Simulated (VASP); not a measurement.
# MoN₂: geometry relaxation (part 3 of 3)

The same run, continued: MoN₂ (R3m, 3 atoms in the cell); Kohn-Sham DFT of a periodic cell, PBE with D3(BJ), VASP PAW PBE potentials, recommended, no spin polarisation (VASP 6.6.1); cutoff 200 eV, 12×12×12 k-mesh, Gaussian smearing of 0.02 eV. 

Geometry of the input (Å; fractional positions):
```
1.3085  0.7555  3.8243
-1.3085  0.7555  3.8243
0.0000  -1.5110  3.8243
Mo 0.9975  0.9975  0.9975
N  0.2238  0.2238  0.2238
N  0.4386  0.4386  0.4386
```

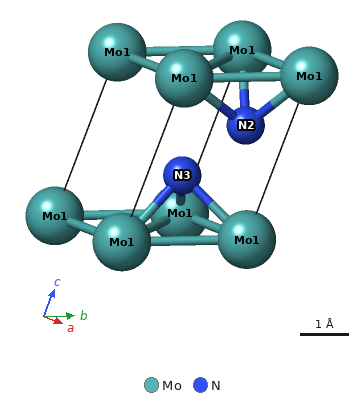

**Figure 1.** The geometry at step 5, counting from 0 (ball-and-stick view of the reduced cell, seen at an oblique angle; atoms are numbered from 1 in the order of the input).

Parts of OUTCAR, continued
```
 -----------------------------------------------------------------------------------
     -0.00000     -0.00000     11.23151        -0.000000     -0.000000      0.009320
     -0.00000     -0.00000      2.47713         0.000000      0.000000     -0.006223
     -0.00000     -0.00000      4.96285         0.000000      0.000000     -0.003097
 -----------------------------------------------------------------------------------
    total drift:                               -0.000000      0.000001      0.000292

  FREE ENERGIE OF THE ION-ELECTRON SYSTEM (eV)
  ---------------------------------------------------
  free  energy   TOTEN  =       -24.5555083588 eV

  energy  without entropy=      -24.5547851740  energy(sigma->0) =      -24.55514677

--------------------------------------- Ionic step       10  -------------------------------------------

 number of electron      24.0000001 magnetization

------------------------ aborting loop because EDIFF is reached ----------------------------------------

 Edisp (eV)   -1.28769

 E8    (eV) :    -0.5046

  FORCE on cell =-STRESS in cart. coord.  units (eV):
  Direction    XX          YY          ZZ          XY          YZ          ZX
  --------------------------------------------------------------------------------------
  -------------------------------------------------------------------------------------
  Total      -7.92082    -7.92082    -7.92454     0.00000     0.00000     0.00000
  in kB    -559.44974  -559.44974  -559.71268     0.00000     0.00000     0.00000
  external pressure =     -559.54 kB  Pullay stress =        0.00 kB

 VOLUME and BASIS-vectors are now :
 -----------------------------------------------------------------------------
  energy-cutoff  :      200.00
  volume of cell :       22.68
      direct lattice vectors                 reciprocal lattice vectors
     1.321559682  0.763002836  3.749344563     0.378340840  0.218435186  0.088904428
    -1.321559682  0.763002836  3.749344563    -0.378340840  0.218435186  0.088904428
    -0.000000000 -1.526005677  3.749344563     0.000000000 -0.436870372  0.088904428

 POSITION                                       TOTAL-FORCE (eV/Angst)
 -----------------------------------------------------------------------------------
     -0.00000     -0.00000     11.23202         0.000000      0.000000     -0.008435
     -0.00000     -0.00000      2.47685        -0.000000     -0.000000      0.004821
     -0.00000     -0.00000      4.96287        -0.000000     -0.000000      0.003614
 -----------------------------------------------------------------------------------
    total drift:                                0.000000      0.000001      0.000881

  FREE ENERGIE OF THE ION-ELECTRON SYSTEM (eV)
  ---------------------------------------------------
  free  energy   TOTEN  =       -24.5555087822 eV

  energy  without entropy=      -24.5547802124  energy(sigma->0) =      -24.55514450

--------------------------------------- Ionic step       11  -------------------------------------------

 number of electron      24.0000001 magnetization

 Free energy of the ion-electron system (eV)
  ---------------------------------------------------
  ext. energy  EPLUGINS =         0.00000000
  ---------------------------------------------------
  free energy    TOTEN  =       -23.26782538 eV

  energy without entropy =      -23.26709945  energy(sigma->0) =      -23.26746241

 E-fermi :  13.9112     XC(G=0): -14.4869

 val. band max:       13.9090822990   @ k =   0.5000   0.4167   0.1667
 cond. band min:      13.9118890399   @ k =  -0.3333   0.1667   0.0833
 fundamental gap:      0.0028067409
 Fermi energy:        13.9112099721

 k-point     1 :       0.0000    0.0000    0.0000
  band No.  band energies     occupation
      1     -47.6012      2.00000
      2     -22.0454      2.00000
      3     -20.5015      2.00000
      4     -20.5015      2.00000
      5      -6.5519      2.00000
      6       1.1508      2.00000
      7       4.4447      2.00000
      8       9.7769      2.00000
      9       9.7769      2.00000
     10      10.7392      2.00000
     11      10.7392      2.00000
     12      14.6747      0.00000
     13      16.4436      0.00000
     14      17.5032      0.00000
     15      17.5032      0.00000
     16      19.2609      0.00000

 k-point     2 :       0.0833   -0.0000   -0.0000
  band No.  band energies     occupation
      1     -47.5774      2.00000
      2     -22.0042      2.00000
      3     -20.7859      2.00000
      4     -20.5855      2.00000
      5      -6.3657      2.00000
      6       0.9103      2.00000
      7       4.6410      2.00000
      8       9.2350      2.00000
      9       9.8880      2.00000
     10      10.3352      2.00000
     11      10.3803      2.00000
     12      14.5753      0.00000
     13      15.7592      0.00000
     14      17.7506      0.00000
     15      18.1440      0.00000
     16      19.0029      0.00000

 k-point     3 :       0.1667    0.0000   -0.0000
  band No.  band energies     occupation
      1     -47.5102      2.00000
      2     -21.9109      2.00000
      3     -21.2563      2.00000
      4     -20.6793      2.00000
      5      -5.8451      2.00000
      6       0.3365      2.00000
      7       5.0061      2.00000
      8       8.5876      2.00000
      9       9.5442      2.00000
     10      10.1986      2.00000
     11      10.6981      2.00000
     12      14.1621      0.00000
     13      15.1149      0.00000
     14      18.1639      0.00000
     15      18.4049      0.00000
     16      19.2928      0.00000

 k-point     4 :       0.2500    0.0000    0.0000
  band No.  band energies     occupation
      1     -47.4162      2.00000
      2     -21.8029      2.00000
      3     -21.7401      2.00000
      4     -20.7886      2.00000
      5      -5.0764      2.00000
      6      -0.3702      2.00000
      7       5.0763      2.00000
      8       8.1134      2.00000
      9       8.8493      2.00000
     10      10.1573      2.00000
     11      11.7431      2.00000
     12      13.7585      2.00000
     13      14.6435      0.00000
     14      18.2977      0.00000
     15      18.9200      0.00000
     16      19.5341      0.00000

 k-point     5 :       0.3333   -0.0000   -0.0000
  band No.  band energies     occupation
      1     -47.3211      2.00000
      2     -22.3426      2.00000
      3     -21.6112      2.00000
      4     -20.9073      2.00000
      5      -4.2019      2.00000
      6      -1.0761      2.00000
      7       4.7659      2.00000
      8       7.2888      2.00000
      9       8.2688      2.00000
     10      10.2778      2.00000
     11      12.9015      2.00000
     12      13.6790      2.00000
     13      14.4712      0.00000
     14      18.5460      0.00000
     15      18.9390      0.00000
     16      20.0264      0.00000

 [... the levels of 18 k-points are left out ...]

 k-point    24 :      -0.4167    0.1667    0.0000
  band No.  band energies     occupation
      1     -47.2027      2.00000
      2     -22.7370      2.00000
      3     -21.4949      2.00000
      4     -21.4501      2.00000
      5      -2.6796      2.00000
      6      -2.0467      2.00000
      7       5.0120      2.00000
      8       5.6014      2.00000
      9       7.0197      2.00000
     10      11.0858      2.00000
     11      12.7566      2.00000
     12      14.0103      0.00000
     13      14.3608      0.00000
     14      17.7522      0.00000
     15      19.5955      0.00000
     16      20.8938      0.00000

 [... further k-points ...]

------------------------ aborting loop because EDIFF is reached ----------------------------------------

 Edisp (eV)   -1.28768

 E8    (eV) :    -0.5046

  FORCE on cell =-STRESS in cart. coord.  units (eV):
  Direction    XX          YY          ZZ          XY          YZ          ZX
  --------------------------------------------------------------------------------------
  -------------------------------------------------------------------------------------
  Total      -7.92285    -7.92285    -7.92489    -0.00000     0.00000     0.00000
  in kB    -559.59360  -559.59360  -559.73722    -0.00000     0.00000     0.00000
  external pressure =     -559.64 kB  Pullay stress =        0.00 kB

 VOLUME and BASIS-vectors are now :
 -----------------------------------------------------------------------------
  energy-cutoff  :      200.00
  volume of cell :       22.68
      direct lattice vectors                 reciprocal lattice vectors
     1.321563654  0.763005129  3.749322022     0.378339703  0.218434529  0.088904962
    -1.321563654  0.763005129  3.749322022    -0.378339703  0.218434529  0.088904962
    -0.000000000 -1.526010264  3.749322022     0.000000000 -0.436869059  0.088904962

 POSITION                                       TOTAL-FORCE (eV/Angst)
 -----------------------------------------------------------------------------------
     -0.00000     -0.00000     11.23178         0.000000      0.000000     -0.000120
     -0.00000     -0.00000      2.47698         0.000000      0.000000     -0.000345
     -0.00000     -0.00000      4.96286        -0.000000     -0.000000      0.000465
 -----------------------------------------------------------------------------------
    total drift:                               -0.000000      0.000001      0.000097

  FREE ENERGIE OF THE ION-ELECTRON SYSTEM (eV)
  ---------------------------------------------------
  free  energy   TOTEN  =       -24.5555098778 eV

  energy  without entropy=      -24.5547839508  energy(sigma->0) =      -24.55514691

 reached required accuracy - stopping structural energy minimisation
```

CONTCAR
```
MoN2
   1.00000000000000
     1.3215636541660407    0.7630051292855627    3.7493220223985557
    -1.3215636541660407    0.7630051292855627    3.7493220223985557
    -0.0000000000000000   -1.5260102640788114    3.7493220217736285
  Mo              N
     1     2
Direct
     0.9985613438905228    0.9985613438905228    0.9985613439026501
     0.2202160478530450    0.2202160478530450    0.2202160478595503
     0.4412226082564357    0.4412226082564357    0.4412226082378032

  0.00000000E+00  0.00000000E+00  0.00000000E+00
  0.00000000E+00  0.00000000E+00  0.00000000E+00
  0.00000000E+00  0.00000000E+00  0.00000000E+00
```

Trajectory as extended XYZ (Å, eV, eV/Å), 11 frames, from step=0 to step=10
```
3
Lattice="1.3085 0.7555 3.8243 -1.3085 0.7555 3.8243 0.0000 -1.5110 3.8243" Properties=species:S:1:pos:R:3:forces:R:3 step=0 energy=-24.49524
Mo    0.0000    0.0000   11.4447    0.0000   0.0000   0.0379
N     0.0000    0.0000    2.5680    0.0000   0.0000  -1.0184
N     0.0000    0.0000    5.0323    0.0000   0.0000   0.9806
3
Lattice="1.3288 0.7672 3.7088 -1.3288 0.7672 3.7088 0.0000 -1.5343 3.7088" Properties=species:S:1:pos:R:3:forces:R:3 step=1 energy=-24.53345
Mo    0.0000    0.0000   11.1007    0.0000   0.0000   0.8602
N     0.0000    0.0000    2.4428    0.0000   0.0000  -0.0391
N     0.0000    0.0000    4.9262    0.0000   0.0000  -0.8211
3
Lattice="1.3212 0.7628 3.7513 -1.3212 0.7628 3.7513 0.0000 -1.5256 3.7513" Properties=species:S:1:pos:R:3:forces:R:3 step=2 energy=-24.55092
Mo    0.0000    0.0000   11.2274    0.0000   0.0000   0.5071
N     0.0000    0.0000    2.4892    0.0000   0.0000  -0.3947
N     0.0000    0.0000    4.9650    0.0000   0.0000  -0.1124
3
Lattice="1.3216 0.7630 3.7493 -1.3216 0.7630 3.7493 0.0000 -1.5260 3.7493" Properties=species:S:1:pos:R:3:forces:R:3 step=3 energy=-24.55096
Mo    0.0000    0.0000   11.2214    0.0000   0.0000   0.5282
N     0.0000    0.0000    2.4870    0.0000   0.0000  -0.3760
N     0.0000    0.0000    4.9632    0.0000   0.0000  -0.1522
3
Lattice="1.3213 0.7629 3.7507 -1.3213 0.7629 3.7507 -0.0000 -1.5257 3.7507" Properties=species:S:1:pos:R:3:forces:R:3 step=4 energy=-24.54833
Mo    0.0000    0.0000   11.2495    0.0000   0.0000  -0.6253
N     0.0000    0.0000    2.4654    0.0000   0.0000   0.4153
N     0.0000    0.0000    4.9637    0.0000   0.0000   0.2100
3
Lattice="1.3215 0.7629 3.7499 -1.3215 0.7629 3.7499 0.0000 -1.5259 3.7499" Properties=species:S:1:pos:R:3:forces:R:3 step=5 energy=-24.55550
Mo    0.0000    0.0000   11.2336    0.0000   0.0000  -0.0060
N     0.0000    0.0000    2.4777    0.0000   0.0000  -0.0066
N     0.0000    0.0000    4.9634    0.0000   0.0000   0.0125
3
Lattice="1.3215 0.7629 3.7499 -1.3215 0.7629 3.7499 0.0000 -1.5259 3.7499" Properties=species:S:1:pos:R:3:forces:R:3 step=6 energy=-24.55550
Mo    0.0000    0.0000   11.2333    0.0000   0.0000   0.0043
N     0.0000    0.0000    2.4778    0.0000   0.0000  -0.0134
N     0.0000    0.0000    4.9634    0.0000   0.0000   0.0091
3
Lattice="1.3216 0.7630 3.7491 -1.3216 0.7630 3.7491 -0.0000 -1.5260 3.7491" Properties=species:S:1:pos:R:3:forces:R:3 step=7 energy=-24.55551
Mo    0.0000    0.0000   11.2310    0.0000   0.0000   0.0106
N     0.0000    0.0000    2.4769    0.0000   0.0000  -0.0042
N     0.0000    0.0000    4.9627    0.0000   0.0000  -0.0064
3
Lattice="1.3216 0.7630 3.7493 -1.3216 0.7630 3.7493 -0.0000 -1.5260 3.7493" Properties=species:S:1:pos:R:3:forces:R:3 step=8 energy=-24.55551
Mo    0.0000    0.0000   11.2315    0.0000   0.0000   0.0093
N     0.0000    0.0000    2.4771    0.0000   0.0000  -0.0062
N     0.0000    0.0000    4.9628    0.0000   0.0000  -0.0031
3
Lattice="1.3216 0.7630 3.7493 -1.3216 0.7630 3.7493 -0.0000 -1.5260 3.7493" Properties=species:S:1:pos:R:3:forces:R:3 step=9 energy=-24.55551
Mo    0.0000    0.0000   11.2320    0.0000   0.0000  -0.0084
N     0.0000    0.0000    2.4769    0.0000   0.0000   0.0048
N     0.0000    0.0000    4.9629    0.0000   0.0000   0.0036
3
Lattice="1.3216 0.7630 3.7493 -1.3216 0.7630 3.7493 -0.0000 -1.5260 3.7493" Properties=species:S:1:pos:R:3:forces:R:3 step=10 energy=-24.55551
Mo    0.0000    0.0000   11.2318    0.0000   0.0000  -0.0001
N     0.0000    0.0000    2.4770    0.0000   0.0000  -0.0003
N     0.0000    0.0000    4.9629    0.0000   0.0000   0.0005
```

Summary

```json
{"quantity": "outcome", "value": "converged"}
{"quantity": "space group (tolerance 0.01 Å)", "value": "R3m (160)"}
{"quantity": "electrons treated", "value": "24"}
{"quantity": "free energy", "value": "−24.5555 eV"}
{"quantity": "dispersion energy", "value": "−1.2877 eV"}
{"quantity": "gap on the k-point mesh", "value": "none (metallic)"}
{"quantity": "pressure", "value": "−55.96 GPa"}
{"quantity": "final volume", "value": "22.68 Å³"}
{"quantity": "largest force (length of the vector) at the end", "value": "under 0.001 eV/Å"}
{"quantity": "final cell", "value": "a = 4.048 Å, b = 4.048 Å, c = 4.048 Å, α = 38.11°, β = 38.11°, γ = 38.11°"}
{"quantity": "hardware", "value": "1 thread of AMD EPYC (Zen 5), 192 GiB of memory available, shared host"}
{"quantity": "wall time", "value": "2 min"}
{"quantity": "peak memory", "value": "0.12 GiB"}
```

The cell is under a tension of 56 GPa at this level, so it is not at its volume of zero pressure.

Checking the settings:

There is a fault in the input of the VASP run above. ENCUT = 200 eV lies below the default cutoff (ENMAX) of the N potential. An incomplete basis shows most in the stress, where it acts as a false pressure (Pulay stress), and so also in a relaxed cell. The usual choice for stresses is about 1.3 times the largest ENMAX.

So the calculation was run again with this line in the INCAR, all else as before:

```
ENCUT = 520
```

|  | first run | second run |
| --- | --- | --- |
| volume per atom, which ISIF = 4 holds fixed (Å³) | 7.56 | 7.56 |
| relaxed length of the first cell vector (Å) | 4.048 | 3.647 |

With the change the first cell vector shrinks by 0.401 Å (9.9 %). As far as this setting goes, the second run's values are the better ones. But the second run ends far from its input cell, whose plane waves it kept, so it should be relaxed again from there. The other settings and the input cell are as before, and weren't tested. The cell's angles change too, so the two relaxations may have reached different minima.

Both runs used VASP 6.6.1, the later one in a build with local bug fixes that don't change this comparison. The second took 10 min on one core of an Intel Xeon 6975P-C, on a shared host.

The run was launched with:

```sh
cat potpaw_PBE.64/Mo_sv/POTCAR potpaw_PBE.64/N/POTCAR > POTCAR
mpirun -np 1 vasp_std > vasp.out
```
